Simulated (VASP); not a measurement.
Run report: Cd$_{4}$TeO$_{3}$, geometry relaxation (part 3 of 4)

Continued. System: Cd$_{4}$TeO$_{3}$ (8 atoms in the cell). Method: Kohn-Sham DFT of a periodic cell, PBE, VASP PAW PBE potentials, recommended, no spin polarisation (VASP 6.6.1); cutoff 520 eV, 4×4×4 k-mesh, Gaussian smearing of 0.15 eV. The structure was built on a prototype by a generator; it need not be a known phase.

Geometry of the input (Å; fractional positions):
```
5.4846  -0.0151  -0.0488
-0.0151  5.5363  0.0178
-0.0488  0.0178  5.5772
Cd 0.7149  0.7047  0.2806
Cd 0.2936  0.7215  0.7240
Cd 0.2869  0.2841  0.2814
Cd 0.7050  0.2847  0.6951
Te 0.9892  0.0031  0.0004
O  0.5085  0.9987  0.5018
O  0.0079  0.5028  0.5136
O  0.4965  0.5049  0.9989
```

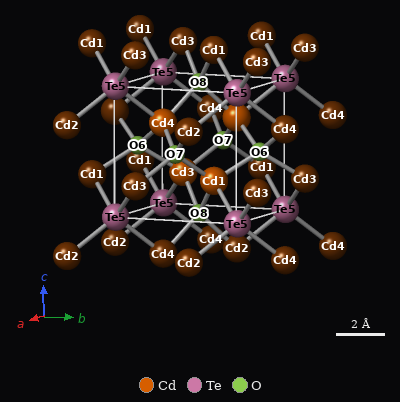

**Figure 1.** The geometry at step 4, counting from 0 (ball-and-stick view of the cell of the calculation, seen slightly off an axis; neighbours outside the cell are drawn fainter; atoms are numbered from 1 in the order of the input).

### Parts of OUTCAR, continued
```
 -----------------------------------------------------------------------------------
      3.94978      3.89360      1.55305        -0.003274      0.054071     -0.008395
      1.58437      3.93990      3.94171        -0.012588     -0.023144     -0.030423
      1.58207      1.54889      1.55336        -0.017104      0.009273     -0.009860
      3.93383      1.55086      3.90035         0.031384      0.021272      0.037196
      5.45023      0.02271      0.01068         0.001717      0.001078      0.014606
      2.75082      5.48448      2.71155        -0.004208     -0.031645      0.001680
      0.02087      2.74680      2.74290         0.002477     -0.025458     -0.005332
      2.75213      2.71975      5.48441         0.001597     -0.005447      0.000528
 -----------------------------------------------------------------------------------
    total drift:                               -0.004125      0.005555      0.016157

  FREE ENERGIE OF THE ION-ELECTRON SYSTEM (eV)
  ---------------------------------------------------
  free  energy   TOTEN  =       -26.7623063882 eV

  energy  without entropy=      -26.7565346100  energy(sigma->0) =      -26.75942050

--------------------------------------- Ionic step       16  -------------------------------------------

 number of electron      72.0000042 magnetization

 Free energy of the ion-electron system (eV)
  ---------------------------------------------------
  ext. energy  EPLUGINS =         0.00000000
  ---------------------------------------------------
  free energy    TOTEN  =       -26.76300631 eV

  energy without entropy =      -26.75724796  energy(sigma->0) =      -26.76012714

 E-fermi :   1.2728     XC(G=0):  -9.5923

 val. band max:        1.2058248763   @ k =   0.0000   0.0000   0.0000
 cond. band min:       1.6993659298   @ k =   0.0000   0.2500   0.0000
 fundamental gap:      0.4935410534
 Fermi energy:         1.2728049925

 k-point     1 :       0.0000    0.0000    0.0000
  band No.  band energies     occupation
      1     -15.4639      2.00000
      2     -15.2793      2.00000
      3     -15.2742      2.00000
      4      -9.3517      2.00000
      5      -6.4113      2.00000
      6      -6.4026      2.00000
      7      -6.4006      2.00000
      8      -6.2473      2.00000
      9      -6.2450      2.00000
     10      -6.2437      2.00000
     11      -6.0914      2.00000
     12      -6.0878      2.00000
     13      -6.0807      2.00000
     14      -5.9978      2.00000
     15      -5.9961      2.00000
     16      -5.7630      2.00000
     17      -5.7596      2.00000
     18      -5.7579      2.00000
     19      -5.7450      2.00000
     20      -5.7004      2.00000
     21      -5.6967      2.00000
     22      -5.6959      2.00000
     23      -5.4976      2.00000
     24      -5.4965      2.00000
     25      -2.3353      2.00000
     26      -2.3234      2.00000
     27      -2.3196      2.00000
     28      -0.7354      2.00000
     29      -0.7232      2.00000
     30      -0.7055      2.00000
     31      -0.5172      2.00000
     32      -0.4896      2.00000
     33      -0.4678      2.00000
     34       0.2060      2.00000
     35       1.1829      1.60360
     36       1.1971      1.52478
     37       1.2058      1.47228
     38       5.0421      0.00000
     39       5.0587      0.00000
     40       5.2691      0.00000
     41       6.4820      0.00000
     42       6.5349      0.00000
     43       6.5698      0.00000

 k-point     2 :       0.2500    0.0000    0.0000
  band No.  band energies     occupation
      1     -15.4390      2.00000
      2     -15.2973      2.00000
      3     -15.2784      2.00000
      4      -9.3291      2.00000
      5      -6.4136      2.00000
      6      -6.3765      2.00000
      7      -6.3712      2.00000
      8      -6.3173      2.00000
      9      -6.2203      2.00000
     10      -6.2108      2.00000
     11      -6.1930      2.00000
     12      -6.0954      2.00000
     13      -6.0914      2.00000
     14      -6.0088      2.00000
     15      -5.9777      2.00000
     16      -5.7842      2.00000
     17      -5.7832      2.00000
     18      -5.7795      2.00000
     19      -5.7432      2.00000
     20      -5.7361      2.00000
     21      -5.7308      2.00000
     22      -5.6766      2.00000
     23      -5.4361      2.00000
     24      -5.4230      2.00000
     25      -2.2787      2.00000
     26      -2.2754      2.00000
     27      -2.1596      2.00000
     28      -0.8813      2.00000
     29      -0.8322      2.00000
     30      -0.8246      2.00000
     31      -0.8130      2.00000
     32      -0.3860      2.00000
     33      -0.3423      2.00000
     34      -0.0086      2.00000
     35       1.0074      1.98767
     36       1.0328      1.97636
     37       1.7013      0.00005
     38       4.6864      0.00000
     39       5.5746      0.00000
     40       6.2262      0.00000
     41       6.3866      0.00000
     42       6.4929      0.00000
     43       6.8675      0.00000

 k-point     3 :       0.5000    0.0000    0.0000
  band No.  band energies     occupation
      1     -15.3998      2.00000
      2     -15.3335      2.00000
      3     -15.2784      2.00000
      4      -9.3055      2.00000
      5      -6.4809      2.00000
      6      -6.3652      2.00000
      7      -6.3229      2.00000
      8      -6.3212      2.00000
      9      -6.2363      2.00000
     10      -6.2188      2.00000
     11      -6.1710      2.00000
     12      -6.0734      2.00000
     13      -6.0621      2.00000
     14      -6.0520      2.00000
     15      -5.9496      2.00000
     16      -5.8349      2.00000
     17      -5.8303      2.00000
     18      -5.8257      2.00000
     19      -5.7615      2.00000
     20      -5.7597      2.00000
     21      -5.7521      2.00000
     22      -5.7448      2.00000
     23      -5.3896      2.00000
     24      -5.2484      2.00000
     25      -2.2259      2.00000
     26      -2.2031      2.00000
     27      -2.0763      2.00000
     28      -0.9816      2.00000
     29      -0.9641      2.00000
     30      -0.9071      2.00000
     31      -0.8034      2.00000
     32      -0.6233      2.00000
     33      -0.1750      2.00000
     34      -0.1324      2.00000
     35       0.7776      2.00000
     36       0.8086      1.99999
     37       2.5670      0.00000
     38       3.9237      0.00000
     39       6.2969      0.00000
     40       6.3519      0.00000
     41       6.4510      0.00000
     42       7.3680      0.00000
     43       8.0649      0.00000

 k-point     4 :       0.0000    0.2500    0.0000
  band No.  band energies     occupation
      1     -15.4387      2.00000
      2     -15.2989      2.00000
      3     -15.2771      2.00000
      4      -9.3292      2.00000
      5      -6.4139      2.00000
      6      -6.3757      2.00000
      7      -6.3718      2.00000
      8      -6.3186      2.00000
      9      -6.2177      2.00000
     10      -6.2116      2.00000
     11      -6.1930      2.00000
     12      -6.0943      2.00000
     13      -6.0929      2.00000
     14      -6.0102      2.00000
     15      -5.9766      2.00000
     16      -5.7854      2.00000
     17      -5.7826      2.00000
     18      -5.7792      2.00000
     19      -5.7441      2.00000
     20      -5.7341      2.00000
     21      -5.7317      2.00000
     22      -5.6778      2.00000
     23      -5.4353      2.00000
     24      -5.4223      2.00000
     25      -2.2779      2.00000
     26      -2.2735      2.00000
     27      -2.1612      2.00000
     28      -0.8916      2.00000
     29      -0.8305      2.00000
     30      -0.8270      2.00000
     31      -0.8056      2.00000
     32      -0.3705      2.00000
     33      -0.3521      2.00000
     34      -0.0076      2.00000
     35       1.0144      1.98515
     36       1.0264      1.97981
     37       1.6994      0.00006
     38       4.6839      0.00000
     39       5.5627      0.00000
     40       6.2200      0.00000
     41       6.4227      0.00000
     42       6.4724      0.00000
     43       6.8755      0.00000

 k-point     5 :       0.2500    0.2500   -0.0000
  band No.  band energies     occupation
      1     -15.4168      2.00000
      2     -15.3036      2.00000
      3     -15.2916      2.00000
      4      -9.3123      2.00000
      5      -6.4498      2.00000
      6      -6.3953      2.00000
      7      -6.3419      2.00000
      8      -6.3057      2.00000
      9      -6.2352      2.00000
     10      -6.2050      2.00000
     11      -6.1506      2.00000
     12      -6.1189      2.00000
     13      -6.0683      2.00000
     14      -5.9700      2.00000
     15      -5.9436      2.00000
     16      -5.8323      2.00000
     17      -5.8060      2.00000
     18      -5.7855      2.00000
     19      -5.7708      2.00000
     20      -5.7531      2.00000
     21      -5.7461      2.00000
     22      -5.5842      2.00000
     23      -5.5405      2.00000
     24      -5.3777      2.00000
     25      -2.4931      2.00000
     26      -2.2109      2.00000
     27      -2.0960      2.00000
     28      -1.2487      2.00000
     29      -0.8601      2.00000
     30      -0.6966      2.00000
     31      -0.5797      2.00000
     32      -0.4622      2.00000
     33      -0.3025      2.00000
     34      -0.0691      2.00000
     35       0.7709      2.00000
     36       1.0170      1.98414
     37       2.1862      0.00000
     38       5.0016      0.00000
     39       5.5723      0.00000
     40       6.0779      0.00000
     41       6.5575      0.00000
     42       6.6636      0.00000
     43       6.8440      0.00000

 [... the levels of 18 k-points are left out ...]

 k-point    24 :       0.2500   -0.2500    0.2500
  band No.  band energies     occupation
      1     -15.3980      2.00000
      2     -15.3085      2.00000
      3     -15.3029      2.00000
      4      -9.3019      2.00000
      5      -6.4532      2.00000
      6      -6.3894      2.00000
      7      -6.3799      2.00000
      8      -6.2492      2.00000
      9      -6.2388      2.00000
     10      -6.2166      2.00000
     11      -6.1232      2.00000
     12      -6.1134      2.00000
     13      -6.0383      2.00000
     14      -5.9219      2.00000
     15      -5.9191      2.00000
     16      -5.9031      2.00000
     17      -5.8086      2.00000
     18      -5.8049      2.00000
     19      -5.7633      2.00000
     20      -5.7586      2.00000
     21      -5.7487      2.00000
     22      -5.5127      2.00000
     23      -5.4862      2.00000
     24      -5.4808      2.00000
     25      -2.8525      2.00000
     26      -2.2428      2.00000
     27      -2.2147      2.00000
     28      -1.2212      2.00000
     29      -0.9480      2.00000
     30      -0.9300      2.00000
     31      -0.2764      2.00000
     32      -0.2551      2.00000
     33      -0.1695      2.00000
     34      -0.1480      2.00000
     35       0.9762      1.99483
     36       0.9862      1.99311
     37       2.4707      0.00000
     38       5.0049      0.00000
     39       5.0839      0.00000
     40       5.6090      0.00000
     41       6.8875      0.00000
     42       6.9455      0.00000
     43       7.0132      0.00000

 [... further k-points ...]

------------------------ aborting loop because EDIFF is reached ----------------------------------------

  FORCE on cell =-STRESS in cart. coord.  units (eV):
  Direction    XX          YY          ZZ          XY          YZ          ZX
  --------------------------------------------------------------------------------------
  -------------------------------------------------------------------------------------
  Total        0.0577063      0.0293031      0.0393539      0.0263678      0.0322759      0.0198028
  in kB        0.5566939      0.2826875      0.3796485      0.2543705      0.3113663      0.1910381
  external PRESSURE =       0.4063433 kB  Pullay stress =       0.0000000 kB

 VOLUME and BASIS-vectors are now :
 -----------------------------------------------------------------------------
  energy-cutoff  :      520.00
  volume of cell :      166.08
      direct lattice vectors                 reciprocal lattice vectors
     5.492911685 -0.001961824  0.011773782     0.182053766  0.000048206 -0.000438472
    -0.001526366  5.498455207 -0.029242940     0.000062844  0.181874525  0.000985952
     0.013252257 -0.029815291  5.499061855    -0.000389453  0.000967070  0.181855382

 POSITION                                       TOTAL-FORCE (eV/Angst)
 -----------------------------------------------------------------------------------
      3.94729      3.89600      1.55699         0.005582      0.014479     -0.012204
      1.58317      3.93249      3.93742        -0.020502      0.008094     -0.010764
      1.58328      1.54855      1.55303        -0.011798      0.000910      0.009584
      3.94063      1.55085      3.90604        -0.014732      0.001654     -0.006020
      5.45384      0.02083      0.01424         0.017092     -0.022221      0.007408
      2.74957      5.47887      2.71438         0.002616      0.000503      0.013522
      0.01958      2.74332      2.73959         0.007119     -0.004882     -0.011795
      2.75357      2.72041      5.48134         0.014623      0.001462      0.010268
 -----------------------------------------------------------------------------------
    total drift:                               -0.022372     -0.002307      0.003618

  FREE ENERGIE OF THE ION-ELECTRON SYSTEM (eV)
  ---------------------------------------------------
  free  energy   TOTEN  =       -26.7630063149 eV

  energy  without entropy=      -26.7572479622  energy(sigma->0) =      -26.76012714

 reached required accuracy - stopping structural energy minimisation
```

### CONTCAR
```
Cd4TeO3
   1.00000000000000
     5.4929116852140023   -0.0019618244523708    0.0117737815096546
    -0.0015263655988982    5.4984552074794895   -0.0292429400416361
     0.0132522572806395   -0.0298152912845586    5.4990618548294421
  Cd              Te              O
     4     1     3
Direct
     0.7181249461777190    0.7103655294555533    0.2853776430865549
     0.2866847994863522    0.7192020294096783    0.7192272256280319
     0.2876350764658368    0.2832729370886800    0.2833075020803258
     0.7157687579532795    0.2861582603507027    0.7102998030072126
     0.9928867071088346    0.0041443532097843    0.0004858785225618
     0.4996427338110729    0.9993150576146302    0.4978521282176932
     0.0024951844750921    0.5016430532331402    0.5008554082212657
     0.4990257545218136    0.5003507696378381    0.9983696712363495

  0.00000000E+00  0.00000000E+00  0.00000000E+00
  0.00000000E+00  0.00000000E+00  0.00000000E+00
  0.00000000E+00  0.00000000E+00  0.00000000E+00
  0.00000000E+00  0.00000000E+00  0.00000000E+00
  0.00000000E+00  0.00000000E+00  0.00000000E+00
  0.00000000E+00  0.00000000E+00  0.00000000E+00
  0.00000000E+00  0.00000000E+00  0.00000000E+00
  0.00000000E+00  0.00000000E+00  0.00000000E+00
```

### Trajectory as extended XYZ (Å, eV, eV/Å), 16 frames, from step=0 to step=15
```
8
Lattice="5.4846 -0.0151 -0.0488 -0.0151 5.5363 0.0178 -0.0488 0.0178 5.5772" Properties=species:S:1:pos:R:3:forces:R:3 step=0 energy=-26.65109
Cd    3.8963    3.8955    1.5427    0.2240   0.1637   0.1720
Cd    1.5638    4.0029    4.0365   -0.3100   0.2533  -0.0379
Cd    1.5553    1.5734    1.5606   -0.2222   0.0142   0.0361
Cd    3.8283    1.5777    3.8475    0.4446   0.2040   0.5451
Te    5.4250    0.0024   -0.0461    0.1183   0.0282  -0.1001
O     2.7492    5.5305    2.7914   -0.3368  -0.2391  -0.3187
O     0.0106    2.7925    2.8729   -0.0739  -0.0739  -0.3590
O     2.6665    2.8057    5.5556    0.1561  -0.3504   0.0625
8
Lattice="5.4446 0.0189 -0.0070 0.0193 5.5025 0.0063 -0.0063 0.0061 5.5324" Properties=species:S:1:pos:R:3:forces:R:3 step=1 energy=-26.73270
Cd    3.9148    3.9006    1.5602    0.1019   0.0644   0.0626
Cd    1.5929    3.9921    4.0061   -0.1170   0.0266  -0.1103
Cd    1.5550    1.5708    1.5584   -0.0972  -0.0437   0.0188
Cd    3.8610    1.5938    3.8688    0.1678   0.0313   0.2873
Te    5.3849    0.0434    5.5228    0.0248   0.1205   0.0718
O     2.7683    5.4967    2.7634   -0.1614  -0.0089  -0.1324
O     0.0457    2.7662    2.8272   -0.0278  -0.0133  -0.2334
O     2.7139    2.7770    5.5289    0.1090  -0.1768   0.0356
8
Lattice="5.4322 0.0295 0.0060 0.0300 5.4920 0.0028 0.0069 0.0025 5.5184" Properties=species:S:1:pos:R:3:forces:R:3 step=2 energy=-26.73797
Cd    3.9205    3.9022    1.5657    0.0607   0.0227   0.0291
Cd    1.6020    3.9887    3.9966   -0.0405  -0.0642  -0.1423
Cd    1.5549    1.5700    1.5577   -0.0531  -0.0673   0.0060
Cd    3.8712    1.5988    3.8754    0.0934  -0.0141   0.2026
Te    5.3877    0.0507    5.5202   -0.0113   0.1569   0.1346
O     2.7742    5.4861    2.7546   -0.1187   0.0661  -0.0785
O     0.0566    2.7580    2.8130   -0.0212   0.0161  -0.1908
O     2.7287    2.7681    5.5206    0.0907  -0.1162   0.0393
8
Lattice="5.4520 0.0289 0.0088 0.0294 5.5106 -0.0088 0.0099 -0.0092 5.5304" Properties=species:S:1:pos:R:3:forces:R:3 step=3 energy=-26.75200
Cd    3.9401    3.9141    1.5658    0.0422   0.0302  -0.0044
Cd    1.6049    3.9923    3.9901   -0.0213  -0.0607  -0.0612
Cd    1.5567    1.5685    1.5592    0.0260  -0.0367   0.0133
Cd    3.8956    1.5964    3.8972    0.0497  -0.0397   0.1020
Te    5.4007    0.0560    0.0107   -0.0168   0.0334   0.0643
O     2.7763    5.5001    2.7439   -0.0655   0.0819  -0.0068
O     0.0563    2.7617    2.8006   -0.0489   0.0147  -0.1152
O     2.7372    2.7660    0.0003    0.0346  -0.0231   0.0080
8
Lattice="5.4630 0.0286 0.0104 0.0291 5.5210 -0.0153 0.0116 -0.0157 5.5370" Properties=species:S:1:pos:R:3:forces:R:3 step=4 energy=-26.75368
Cd    3.9509    3.9207    1.5658    0.0328   0.0324  -0.0222
Cd    1.6065    3.9943    3.9864   -0.0074  -0.0515  -0.0216
Cd    1.5577    1.5677    1.5600    0.0698  -0.0198   0.0171
Cd    3.9091    1.5951    3.9093    0.0229  -0.0498   0.0462
Te    5.4118    0.0603    0.0156   -0.0139  -0.0345   0.0363
O     2.7775    5.5078    2.7379   -0.0409   0.0846   0.0243
O     0.0561    2.7637    2.7938   -0.0620   0.0179  -0.0775
O     2.7458    2.7661   -0.0007   -0.0013   0.0207  -0.0026
8
Lattice="5.4624 0.0186 0.0091 0.0190 5.5118 -0.0198 0.0103 -0.0202 5.5231" Properties=species:S:1:pos:R:3:forces:R:3 step=5 energy=-26.75737
Cd    3.9469    3.9085    1.5576   -0.0115   0.0197   0.0204
Cd    1.5960    3.9781    3.9685   -0.0116  -0.0337   0.0121
Cd    1.5565    1.5586    1.5556    0.0884   0.0147   0.0313
Cd    3.9095    1.5796    3.9057    0.0078  -0.0172   0.0024
Te    5.4105    0.0516    0.0187    0.0155  -0.0791  -0.0393
O     2.7608    5.4968    2.7247   -0.0127   0.0491   0.0384
O     0.0462    2.7579    2.7751   -0.0505   0.0051  -0.0343
O     2.7428    2.7543   -0.0028   -0.0254   0.0414  -0.0311
8
Lattice="5.4623 0.0161 0.0088 0.0165 5.5095 -0.0209 0.0100 -0.0213 5.5196" Properties=species:S:1:pos:R:3:forces:R:3 step=6 energy=-26.75760
Cd    3.9459    3.9055    1.5556   -0.0213   0.0158   0.0274
Cd    1.5933    3.9741    3.9641   -0.0148  -0.0310   0.0162
Cd    1.5563    1.5563    1.5545    0.0930   0.0233   0.0344
Cd    3.9096    1.5758    3.9048   -0.0002  -0.0102  -0.0055
Te    5.4102    0.0495    0.0195    0.0259  -0.0853  -0.0535
O     2.7566    5.4941    2.7214   -0.0026   0.0380   0.0419
O     0.0438    2.7564    2.7704   -0.0481   0.0022  -0.0235
O     2.7420    2.7513   -0.0033   -0.0317   0.0472  -0.0374
8
Lattice="5.4693 0.0124 0.0111 0.0128 5.5073 -0.0224 0.0124 -0.0228 5.5155" Properties=species:S:1:pos:R:3:forces:R:3 step=7 energy=-26.75959
Cd    3.9486    3.9025    1.5567   -0.0301   0.0109   0.0289
Cd    1.5930    3.9677    3.9608   -0.0063  -0.0332  -0.0005
Cd    1.5639    1.5550    1.5560    0.0412   0.0086   0.0116
Cd    3.9163    1.5703    3.9047    0.0117  -0.0070   0.0140
Te    5.4185    0.0410    0.0197    0.0375  -0.0178  -0.0409
O     2.7562    5.4928    2.7213    0.0043   0.0106   0.0291
O     0.0394    2.7550    2.7641   -0.0330  -0.0099  -0.0113
O     2.7423    2.7507   -0.0049   -0.0253   0.0378  -0.0308
```

(Continued in part 4 of 4.)

Time and hardware: the PBE cell relaxation behind this (8 atoms in its input) took 2.9 min (wall time) on 2 MPI ranks of Intel Xeon 6975P-C (Granite Rapids). Command: `mpirun -np 2 vasp_std > vasp.out`. The host was shared with other jobs.

A closer look at the VASP input:

The output of the VASP run above holds a warning:

```
You have a (more or less) 'small supercell' and for smaller cells
it is recommended to use the reciprocal-space projection scheme!
The real-space optimization is not efficient for small cells and it
is also less accurate ...
Therefore, set LREAL=.FALSE. in the INCAR file.
```

LREAL = Auto evaluates the projectors on a real-space grid. That approximation is meant to save time in large cells, and LREAL = .FALSE. avoids its error.

So the calculation was run again with this line in the INCAR, all else as before:

```
LREAL = .FALSE.
```

The warning no longer appears.

|  | first run | second run |
| --- | --- | --- |
| energy per atom, σ → 0 (eV) | -3.3450 | -3.3450 |
| relaxed volume per atom (Å³) | 20.76 | 20.78 |

Here the values hardly move, which could only be known by checking.

Both runs used VASP 6.6.1, the later one in a build with local bug fixes that don't change this comparison. The second took 9.5 min on one core of an Intel Xeon 6975P-C, on a shared host.
